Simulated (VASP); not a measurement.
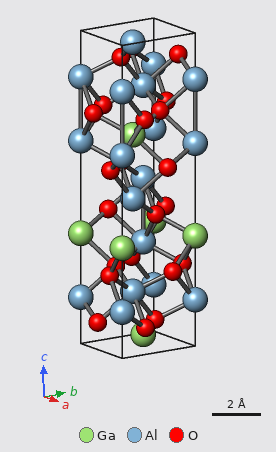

Solid Al3GaO6 (a generated structure, set up in R3), before the relaxation. Style: ball-and-stick. Shown: the conventional cell (3 times the calculation's cell), slightly off an axis. Lengths and directions refer to the drawn axes.

The run lets cell and atoms move.

Theory: Kohn-Sham DFT of a periodic cell, LDA, VASP PAW LDA potentials, recommended (VASP).

The input:
```
  PREC = Accurate
  ENCUT = 300
  EDIFF = 1E-7
  ISMEAR = 0
  SIGMA = 0.02
  LREAL = False
  LASPH = True
  NELM = 60
  ALGO = Normal
  ISIF = 3
  LWAVE = False
  LCHARG = False
  IBRION = 2
  NSW = 60
  EDIFFG = -0.02
  KPAR = 4
```

Command:
```bash
cat potpaw_LDA.64/Ga_d/POTCAR potpaw_LDA.64/Al/POTCAR potpaw_LDA.64/O/POTCAR > POTCAR
mpirun -np 4 vasp_std > vasp.out
```

The structure:
```
Ga Al O
1.0
    -2.42364    4.19786    0.00000
    -4.84727    0.00000    0.00000
    -2.42364    1.39929    4.41052
Ga Al O
1 3 6
Direct
  0.35210 0.35210 0.94371
  0.14790 0.14790 0.55629
  0.85210 0.85210 0.44371
  0.64790 0.64790 0.05629
  0.25000 0.55615 0.25000
  0.44385 0.05615 0.75000
  0.55615 0.94385 0.25000
  0.94385 0.25000 0.25000
  0.05615 0.75000 0.75000
  0.75000 0.44385 0.75000
```

Question: Where does the relaxation end?

Answer: After 15 geometry steps the energy has fallen by 262 meV per atom. The largest force component goes from 1.3 to 0.014 eV/Å. The pressure goes from −57.83 to 0.09 GPa. The atom that moves furthest relative to the cell is the Ga atom (0.086 Å along +c). Largest moves by element: Ga 0.086 Å, O 0.080 Å, Al 0.040 Å. The drawn cell changes as follows: a = b 4.847 → 4.635 Å (−4.4 %), c 13.232 → 12.517 Å (−5.4 %); the volume changes by −13.5 %. Among the contacts that change: Al–O 2.007 → 1.877 Å, Al–Al 2.702 → 2.573 Å, Al–O 1.890 → 1.790 Å, Ga–O 1.890 → 1.837 Å. Bond angles that change, for instance: O–Ga–O 164.2° → 158.6°, Al–O–Al 132.2° → 137.2°, Ga–O–Al 132.2° → 127.4°. The space group stays R3 (No. 146). At step 1 the optimiser overshot: the energy rose above the start, and later steps came back. The volume changes by over a tenth within one run on a fixed set of plane waves, so the end point should be relaxed again from the new cell.

Step by step:

```json
{"step": "0", "E − E(0), meV/atom": "0.00", "largest force component, eV/Å": "1.2971", "pressure, GPa": "-57.83", "volume, Å³/atom": "8.975"}
{"step": "1", "E − E(0), meV/atom": "1545.50", "largest force component, eV/Å": "2.7418", "pressure, GPa": "311.71", "volume, Å³/atom": "5.391"}
{"step": "2", "E − E(0), meV/atom": "-234.08", "largest force component, eV/Å": "1.4695", "pressure, GPa": "-7.02", "volume, Å³/atom": "7.908"}
{"step": "3", "E − E(0), meV/atom": "-237.99", "largest force component, eV/Å": "1.4581", "pressure, GPa": "0.06", "volume, Å³/atom": "7.793"}
{"step": "4", "E − E(0), meV/atom": "-238.16", "largest force component, eV/Å": "1.4548", "pressure, GPa": "2.03", "volume, Å³/atom": "7.762"}
{"step": "5", "E − E(0), meV/atom": "-253.00", "largest force component, eV/Å": "0.7930", "pressure, GPa": "2.31", "volume, Å³/atom": "7.736"}
{"step": "6", "E − E(0), meV/atom": "-256.04", "largest force component, eV/Å": "0.6582", "pressure, GPa": "1.91", "volume, Å³/atom": "7.744"}
{"step": "7", "E − E(0), meV/atom": "-260.07", "largest force component, eV/Å": "0.2931", "pressure, GPa": "-3.57", "volume, Å³/atom": "7.825"}
{"step": "8", "E − E(0), meV/atom": "-260.08", "largest force component, eV/Å": "0.2722", "pressure, GPa": "-3.94", "volume, Å³/atom": "7.830"}
{"step": "9", "E − E(0), meV/atom": "-261.87", "largest force component, eV/Å": "0.1889", "pressure, GPa": "1.52", "volume, Å³/atom": "7.740"}
{"step": "10", "E − E(0), meV/atom": "-261.96", "largest force component, eV/Å": "0.1729", "pressure, GPa": "0.53", "volume, Å³/atom": "7.756"}
{"step": "11", "E − E(0), meV/atom": "-262.27", "largest force component, eV/Å": "0.0467", "pressure, GPa": "0.16", "volume, Å³/atom": "7.761"}
{"step": "12", "E − E(0), meV/atom": "-262.27", "largest force component, eV/Å": "0.0433", "pressure, GPa": "0.17", "volume, Å³/atom": "7.761"}
{"step": "13", "E − E(0), meV/atom": "-262.29", "largest force component, eV/Å": "0.0246", "pressure, GPa": "-0.23", "volume, Å³/atom": "7.767"}
{"step": "14", "E − E(0), meV/atom": "-262.29", "largest force component, eV/Å": "0.0209", "pressure, GPa": "-0.30", "volume, Å³/atom": "7.768"}
{"step": "15", "E − E(0), meV/atom": "-262.30", "largest force component, eV/Å": "0.0136", "pressure, GPa": "0.09", "volume, Å³/atom": "7.762"}
```

After the run, drawn alike:

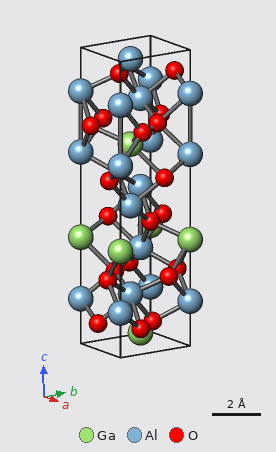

Run time: the LDA cell relaxation behind this (10 atoms in its input) took 47 s (wall time) on 4 MPI ranks of Intel Xeon Platinum 8488C (Sapphire Rapids). The host was shared with other jobs, which can slow a run.

Follow-up:

There is a fault in the input of the VASP run above. ENCUT = 300 eV lies below the default cutoff (ENMAX) of the O potential. An incomplete basis shows most in the stress, where it acts as a false pressure (Pulay stress), and so also in a relaxed cell. The usual choice for stresses is about 1.3 times the largest ENMAX.

The run was repeated with this line in the INCAR, all else as before:

```
ENCUT = 520
```

|  | first run | second run |
| --- | --- | --- |
| relaxed volume per atom (Å³) | 7.76 | 8.62 |
| relaxed length of the first cell vector (Å) | 4.635 | 4.792 |
| relaxed length of the third cell vector (Å) | 4.957 | 5.143 |
| gap on the k mesh (eV) | 6.29 | 5.18 |

With the change the gap falls by 1.11 eV and the relaxed volume per atom grows by 0.86 Å³ (11 %). As far as this setting goes, the second run's values are the better ones. The other settings and the input cell are as before, and weren't tested. The table's cell vectors are those of the input file, which needn't be the axes named or drawn above.

Both runs used VASP 6.6.1, the later one in a build with local bug fixes that don't change this comparison. The second took 83 s on one core of an Intel Xeon 6975P-C, on a shared host.
